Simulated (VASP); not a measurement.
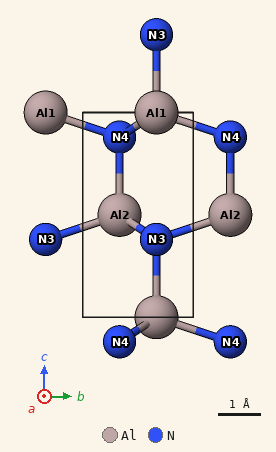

Solid AlN (set up in P6_3mc), before the relaxation. The picture is a ball-and-stick view of the cell of the calculation, seen along the a axis.

The run lets cell and atoms move.

Theory: VASP 6.6.1, Kohn-Sham DFT of a periodic cell, LDA, VASP PAW LDA potentials, recommended.

The input:
```
SYSTEM = AlN
PREC = Accurate
ENCUT = 350
EDIFF = 1E-7
ISMEAR = 0
SIGMA = 0.02
LREAL = .FALSE.
LASPH = .TRUE.
NELM = 80
ALGO = Fast
ISIF = 3
LWAVE = .FALSE.
LCHARG = .FALSE.
IBRION = 2
NSW = 80
EDIFFG = -0.002
```

Command:
```bash
cat potpaw_LDA.64/Al/POTCAR potpaw_LDA.64/N/POTCAR > POTCAR
mpirun -np 1 vasp_std > vasp.out
```

The structure:
```xyz
4
Lattice="3.1130 0.0000 0.0000 -1.5565 2.6959 0.0000 0.0000 0.0000 4.9810" Properties=species:S:1:pos:R:3 pbc="T T T"
Al    0.0000    1.7973    0.0000
Al    1.5565    0.8986    2.4905
N     0.0000    1.7973    1.8928
N     1.5565    0.8986    4.3833
```

Predict the outcome.

Answer. The largest moves relative to the cell, 0.007 Å, are those of Al1, Al2, N3 and N4. Al1 goes along −c. Largest moves by element: Al 0.007 Å, N 0.007 Å. The drawn cell changes as follows: a = b 3.113 → 3.058 Å (−1.8 %), c 4.981 → 4.884 Å (−1.9 %); the volume changes by −5.4 %. Near-neighbour distances that change, for instance: Al1–N4 1.894 → 1.856 Å, Al1–N3 1.893 → 1.869 Å. The space group stays P6_3mc (No. 186). Over 7 geometry steps the energy falls by 24.9 meV per atom. Largest force component: 0.12 eV/Å at the start, 0.0012 eV/Å at the end. The pressure goes from −13.52 to −0.01 GPa. At step 1 the optimiser overshot: the energy rose above the start, and later steps came back. It ran on 1 thread of AMD EPYC 7R13 Processor (Zen 3) (shared host).

After the run, drawn alike:

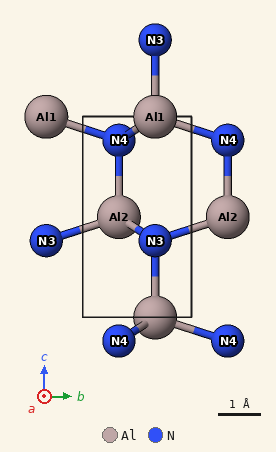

Time and hardware: the LDA cell relaxation behind this (4 atoms in its input) took 24 s (wall time) on one MPI rank of AMD EPYC 7R13 (Zen 3). The machine was shared with other jobs, which can slow a run.

A closer look at the VASP input:

A setting needs another look in the VASP run above. ENCUT = 350 eV lies below the default cutoff (ENMAX) of the N potential. An incomplete basis shows most in the stress, where it acts as a false pressure (Pulay stress), and so also in a relaxed cell. The usual choice for stresses is about 1.3 times the largest ENMAX.

So the calculation was run again with this line in the INCAR, all else as before:

```
ENCUT = 520
```

|  | first run | second run |
| --- | --- | --- |
| relaxed volume per atom (Å³) | 9.89 | 10.24 |
| relaxed length of the first cell vector (Å) | 3.058 | 3.092 |
| relaxed length of the third cell vector (Å) | 4.884 | 4.948 |
| gap on the k mesh (eV) | 4.68 | 4.40 |

With the change the relaxed volume per atom grows by 0.35 Å³ (3.5 %) and the gap falls by 0.28 eV. As far as this setting goes, the second run's values are the better ones. The other settings and the input cell are as before, and weren't tested. The table's cell vectors are those of the input file, which needn't be the axes named or drawn above.

Both runs used VASP 6.6.1, the later one in a build with local bug fixes that don't change this comparison. The second took 19 s on one core of an Intel Xeon 6975P-C, on a shared host.
